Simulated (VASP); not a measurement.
# Run report: AlN, geometry relaxation (part 2 of 3)

The same run, continued: AlN (P6₃mc, 4 atoms in the cell); Kohn-Sham DFT of a periodic cell, LDA, VASP PAW LDA potentials, recommended, no spin polarisation (VASP 6.6.1); cutoff 350 eV, 6×6×4 k-mesh, Gaussian smearing of 0.02 eV. The structure derives from an entry of the Crystallography Open Database.

Geometry of the input (Å; fractional positions):
```
3.1130  0.0000  0.0000
-1.5565  2.6959  0.0000
0.0000  0.0000  4.9810
Al 0.3333  0.6667  0.0000
Al 0.6667  0.3333  0.5000
N  0.3333  0.6667  0.3800
N  0.6667  0.3333  0.8800
```

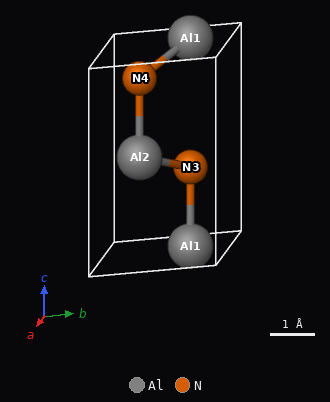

*The starting structure (ball-and-stick view of the cell of the calculation, seen slightly off an axis; atoms are numbered from 1 in the order of the input).*

### Parts of OUTCAR, continued
```
 Following reciprocal coordinates:
            Coordinates               Weight
  0.000000  0.000000  0.000000      1.000000
  0.166667  0.000000  0.000000      6.000000
  0.333333  0.000000  0.000000      6.000000
  0.500000  0.000000  0.000000      3.000000
  0.166667  0.166667  0.000000      6.000000
  0.333333  0.166667  0.000000     12.000000
  0.333333  0.333333  0.000000      2.000000
  0.000000  0.000000  0.250000      2.000000
  0.166667  0.000000  0.250000     12.000000
  0.333333  0.000000  0.250000     12.000000
  0.500000  0.000000  0.250000      6.000000
  0.166667  0.166667  0.250000     12.000000
  0.333333  0.166667  0.250000     24.000000
  0.333333  0.333333  0.250000      4.000000
  0.000000  0.000000  0.500000      1.000000
  0.166667  0.000000  0.500000      6.000000
  0.333333  0.000000  0.500000      6.000000
  0.500000  0.000000  0.500000      3.000000
  0.166667  0.166667  0.500000      6.000000
  0.333333  0.166667  0.500000     12.000000
  0.333333  0.333333  0.500000      2.000000
   k-points           NKPTS =     21   k-points in BZ     NKDIM =     21   number of bands    NBANDS=     12
   number of dos      NEDOS =    301   number of ions     NIONS =      4
   total plane-waves  NPLWV =  12000
   dimension x,y,z NGX =    20 NGY =   20 NGZ =   30
   dimension x,y,z NGXF=    40 NGYF=   40 NGZF=   60
   ions per type =               2   2
   NGX,Y,Z   is equivalent  to a cutoff of  10.68, 10.68, 10.01 a.u.
   NGXF,Y,Z  is equivalent  to a cutoff of  21.36, 21.36, 20.03 a.u.
 SYSTEM =  unknown system
   PREC   = accura    normal or accurate (medium, high low for compatibility)
   ISTART =      0    job   : 0-new  1-cont  2-samecut
   ICHARG =      2    charge: 1-file 2-atom 10-const
   ISPIN  =      1    spin polarized calculation?
   LNONCOLLINEAR =      F non collinear calculations
   LSORBIT =      F    spin-orbit coupling
   LASPH  =      T    aspherical Exc in radial PAW
   ENCUT  =  350.0 eV  25.72 Ry    5.07 a.u.   4.75  4.75  7.60*2*pi/ulx,y,z
   NELM   =     80;   NELMIN=  2; NELMDL= -5     # of ELM steps
   EDIFF  = 0.1E-06   stopping-criterion for ELM
   LREAL  =      F    real-space projection
   EDIFFG = -.2E-02   stopping-criterion for IOM
   NSW    =     80    number of steps for IOM
   IBRION =      2    ionic relax: 0-MD 1-quasi-New 2-CG
   NFREE  =      1    steps in history (QN), initial steepest desc. (CG)
   ISIF   =      3    stress and relaxation
   ISYM   =      2    0-nonsym 1-usesym 2-fastsym
   POTIM  = 0.5000    time-step for ionic-motion
   TEBEG  =    0.0;   TEEND  =   0.0 temperature during run
   PSTRESS=    0.0 pullay stress
   NELECT =      16.0000    total number of electrons
   NUPDOWN=      -1.0000    fix difference up-down
   EMIN   =  10.00;   EMAX   =-10.00  energy-range for DOS
   EFERMI =   0.00;   METHOD = LEGACY
   ISMEAR =     0;   SIGMA  =   0.02  broadening in eV -4-tet -1-fermi 0-gaus
   EFERMI_NEDOS =   21; number of points for ismear=-14 and -15
   IALGO  =     68    algorithm
   IMIX   =      4    mixing-type and parameters
     AMIX     =   0.40;   BMIX     =  1.00
     AMIX_MAG =   1.60;   BMIX_MAG =  1.00
  volume/ion in A,a.u.               =      10.45        70.52
  Fermi-wavevector in a.u.,A,eV,Ry     =   1.188629  2.246183 19.222843  1.412839
  Thomas-Fermi vector in A             =   2.324754
   LORBIT       =      0    0 simple, 1 ext, 2 COOP (PROOUT), +10 PAW based schemes
   GGA     = CA    functional components
   LHFCALC =     F    Hartree Fock is set to
   AEXX    =    0.0000 exact exchange contribution
   IVDW    =     0    specifies the selected vdW correction
   LEPSILON=     F    determine dielectric tensor
   LRPA    =     F    only Hartree local field effects (RPA)
 conjugate gradient relaxation of ions
 non-spin polarized calculation
 RMM-DIIS sequential band-by-band and
 Gauss-broadening in eV      SIGMA  =   0.02
  energy-cutoff  :      350.00
  volume of cell :       41.80
 maximum number of plane-waves:       640
 NGX is ok and might be reduce to    20
   NGX =  9   NGY =  9   NGZ = 15

--------------------------------------- Ionic step        1  -------------------------------------------

 number of electron      15.9999998 magnetization

 Free energy of the ion-electron system (eV)
  ---------------------------------------------------
  ext. energy  EPLUGINS =         0.00000000
  ---------------------------------------------------
  free energy    TOTEN  =       -32.81284829 eV

  energy without entropy =      -32.81284829  energy(sigma->0) =      -32.81284829

------------------------ aborting loop because EDIFF is reached ----------------------------------------

  FORCE on cell =-STRESS in cart. coord.  units (eV):
  Direction    XX          YY          ZZ          XY          YZ          ZX
  --------------------------------------------------------------------------------------
  -------------------------------------------------------------------------------------
  Total       -3.6781086     -3.6781086     -3.2250374      0.0000000      0.0000000      0.0000000
  in kB     -140.9709800   -140.9709798   -123.6061043      0.0000000      0.0000000      0.0000000
  external PRESSURE =    -135.1826881 kB  Pullay stress =       0.0000000 kB

 VOLUME and BASIS-vectors are now :
 -----------------------------------------------------------------------------
  energy-cutoff  :      350.00
  volume of cell :       41.80
      direct lattice vectors                 reciprocal lattice vectors
     3.113000000  0.000000000  0.000000000     0.321233537  0.185464269  0.000000000
    -1.556500000  2.695937080  0.000000000     0.000000000  0.370928538  0.000000000
     0.000000000  0.000000000  4.981000000     0.000000000  0.000000000  0.200762899

 POSITION                                       TOTAL-FORCE (eV/Angst)
 -----------------------------------------------------------------------------------
     -0.00000      1.79729      0.00000        -0.000000      0.000000     -0.121805
      1.55650      0.89865      2.49050        -0.000000     -0.000000     -0.121805
     -0.00000      1.79729      1.89278         0.000000     -0.000000      0.121805
      1.55650      0.89865      4.38328        -0.000000      0.000000      0.121805
 -----------------------------------------------------------------------------------
    total drift:                               -0.000008      0.000005      0.000578

  FREE ENERGIE OF THE ION-ELECTRON SYSTEM (eV)
  ---------------------------------------------------
  free  energy   TOTEN  =       -32.8128482909 eV

  energy  without entropy=      -32.8128482909  energy(sigma->0) =      -32.81284829

--------------------------------------- Ionic step        2  -------------------------------------------

 number of electron      16.0000004 magnetization

------------------------ aborting loop because EDIFF is reached ----------------------------------------

  FORCE on cell =-STRESS in cart. coord.  units (eV):
  Direction    XX          YY          ZZ          XY          YZ          ZX
  --------------------------------------------------------------------------------------
  -------------------------------------------------------------------------------------
  Total        5.7537579      5.7537579      4.4111325      0.0000000      0.0000000      0.0000000
  in kB      251.2454229    251.2454225    192.6179153      0.0000000      0.0000000      0.0000000
  external PRESSURE =     231.7029202 kB  Pullay stress =       0.0000000 kB

 VOLUME and BASIS-vectors are now :
 -----------------------------------------------------------------------------
  energy-cutoff  :      350.00
  volume of cell :       36.69
      direct lattice vectors                 reciprocal lattice vectors
     2.974905980  0.000000000  0.000000000     0.336145077  0.194073451  0.000000000
    -1.487452990  2.576344151  0.000000000     0.000000000  0.388146902  0.000000000
    -0.000000000  0.000000000  4.787258573     0.000000000 -0.000000000  0.208887819

 POSITION                                       TOTAL-FORCE (eV/Angst)
 -----------------------------------------------------------------------------------
     -0.00000      1.71756      4.78161        -0.000000      0.000000      0.086270
      1.48745      0.85878      2.38798        -0.000000     -0.000000      0.086270
     -0.00000      1.71756      1.82481         0.000000      0.000000     -0.086270
      1.48745      0.85878      4.21844         0.000000      0.000000     -0.086270
 -----------------------------------------------------------------------------------
    total drift:                               -0.000008      0.000005     -0.000393

  FREE ENERGIE OF THE ION-ELECTRON SYSTEM (eV)
  ---------------------------------------------------
  free  energy   TOTEN  =       -32.7124566188 eV

  energy  without entropy=      -32.7124566188  energy(sigma->0) =      -32.71245662

--------------------------------------- Ionic step        3  -------------------------------------------

 number of electron      16.0000001 magnetization

------------------------ aborting loop because EDIFF is reached ----------------------------------------

  FORCE on cell =-STRESS in cart. coord.  units (eV):
  Direction    XX          YY          ZZ          XY          YZ          ZX
  --------------------------------------------------------------------------------------
  -------------------------------------------------------------------------------------
  Total       -0.0132809     -0.0132809     -0.1699731      0.0000000      0.0000000      0.0000000
  in kB       -0.5371405     -0.5371405     -6.8744814      0.0000000      0.0000000      0.0000000
  external PRESSURE =      -2.6495875 kB  Pullay stress =       0.0000000 kB

 VOLUME and BASIS-vectors are now :
 -----------------------------------------------------------------------------
  energy-cutoff  :      350.00
  volume of cell :       39.61
      direct lattice vectors                 reciprocal lattice vectors
     3.055329299  0.000000000  0.000000000     0.327296963  0.188964990  0.000000000
    -1.527664650  2.645992788  0.000000000     0.000000000  0.377929979  0.000000000
    -0.000000000  0.000000000  4.900089879     0.000000000 -0.000000000  0.204077889

 POSITION                                       TOTAL-FORCE (eV/Angst)
 -----------------------------------------------------------------------------------
     -0.00000      1.76400      4.89781         0.000000     -0.000000     -0.061555
      1.52766      0.88200      2.44777         0.000000      0.000000     -0.061555
     -0.00000      1.76400      1.86431        -0.000000     -0.000000      0.061555
      1.52766      0.88200      4.31436        -0.000000      0.000000      0.061555
 -----------------------------------------------------------------------------------
    total drift:                               -0.000008      0.000005      0.000636

  FREE ENERGIE OF THE ION-ELECTRON SYSTEM (eV)
  ---------------------------------------------------
  free  energy   TOTEN  =       -32.9116009516 eV

  energy  without entropy=      -32.9116009516  energy(sigma->0) =      -32.91160095

--------------------------------------- Ionic step        4  -------------------------------------------

 number of electron      16.0000001 magnetization

------------------------ aborting loop because EDIFF is reached ----------------------------------------

  FORCE on cell =-STRESS in cart. coord.  units (eV):
  Direction    XX          YY          ZZ          XY          YZ          ZX
  --------------------------------------------------------------------------------------
  -------------------------------------------------------------------------------------
  Total        0.0638540      0.0638540     -0.1073274      0.0000000      0.0000000      0.0000000
  in kB        2.5853506      2.5853506     -4.3455203      0.0000000      0.0000000      0.0000000
  external PRESSURE =       0.2750603 kB  Pullay stress =       0.0000000 kB

 VOLUME and BASIS-vectors are now :
 -----------------------------------------------------------------------------
  energy-cutoff  :      350.00
  volume of cell :       39.57
      direct lattice vectors                 reciprocal lattice vectors
     3.054175885  0.000000000  0.000000000     0.327420567  0.189036353  0.000000000
    -1.527087942  2.644993902  0.000000000     0.000000000  0.378072705  0.000000000
    -0.000000000  0.000000000  4.898471676     0.000000000 -0.000000000  0.204145306

 POSITION                                       TOTAL-FORCE (eV/Angst)
 -----------------------------------------------------------------------------------
     -0.00000      1.76333      4.89615         0.000000      0.000000     -0.059934
      1.52709      0.88166      2.44691         0.000000      0.000000     -0.059934
     -0.00000      1.76333      1.86375        -0.000000      0.000000      0.059934
      1.52709      0.88166      4.31298        -0.000000     -0.000000      0.059934
 -----------------------------------------------------------------------------------
    total drift:                               -0.000008      0.000005      0.000575

  FREE ENERGIE OF THE ION-ELECTRON SYSTEM (eV)
  ---------------------------------------------------
  free  energy   TOTEN  =       -32.9116376941 eV

  energy  without entropy=      -32.9116376941  energy(sigma->0) =      -32.91163769

--------------------------------------- Ionic step        5  -------------------------------------------

 number of electron      16.0000002 magnetization

------------------------ aborting loop because EDIFF is reached ----------------------------------------
```

(Continued in part 3 of 3.)

The LDA cell relaxation behind this (4 atoms in its input) took 9.5 s of wall time on 4 MPI ranks of Intel Xeon Platinum 8375C (Ice Lake). Command: `mpirun -np 4 vasp_std > vasp.out`. The host was shared with other jobs.

A second look at the settings:

A setting needs another look in the VASP run above. ENCUT = 350 eV lies below the default cutoff (ENMAX) of the N potential. An incomplete basis shows most in the stress, where it acts as a false pressure (Pulay stress), and so also in a relaxed cell. The usual choice for stresses is about 1.3 times the largest ENMAX.

So the calculation was run again with this line in the INCAR, and nothing else changed:

```
ENCUT = 520
```

|  | first run | second run |
| --- | --- | --- |
| relaxed volume per atom (Å³) | 9.89 | 10.24 |
| relaxed length of the first cell vector (Å) | 3.058 | 3.092 |
| relaxed length of the third cell vector (Å) | 4.884 | 4.948 |
| gap on the k mesh (eV) | 4.68 | 4.40 |

With the change the relaxed volume per atom grows by 0.35 Å³ (3.5 %) and the gap falls by 0.28 eV. As far as this setting goes, the second run's values are the better ones. The other settings and the input cell are as before, and weren't tested.

Both runs used VASP 6.6.1, the later one in a build with local bug fixes that don't change this comparison. The second took 42 s on one core of an Intel Xeon Platinum 8375C, on a shared host.
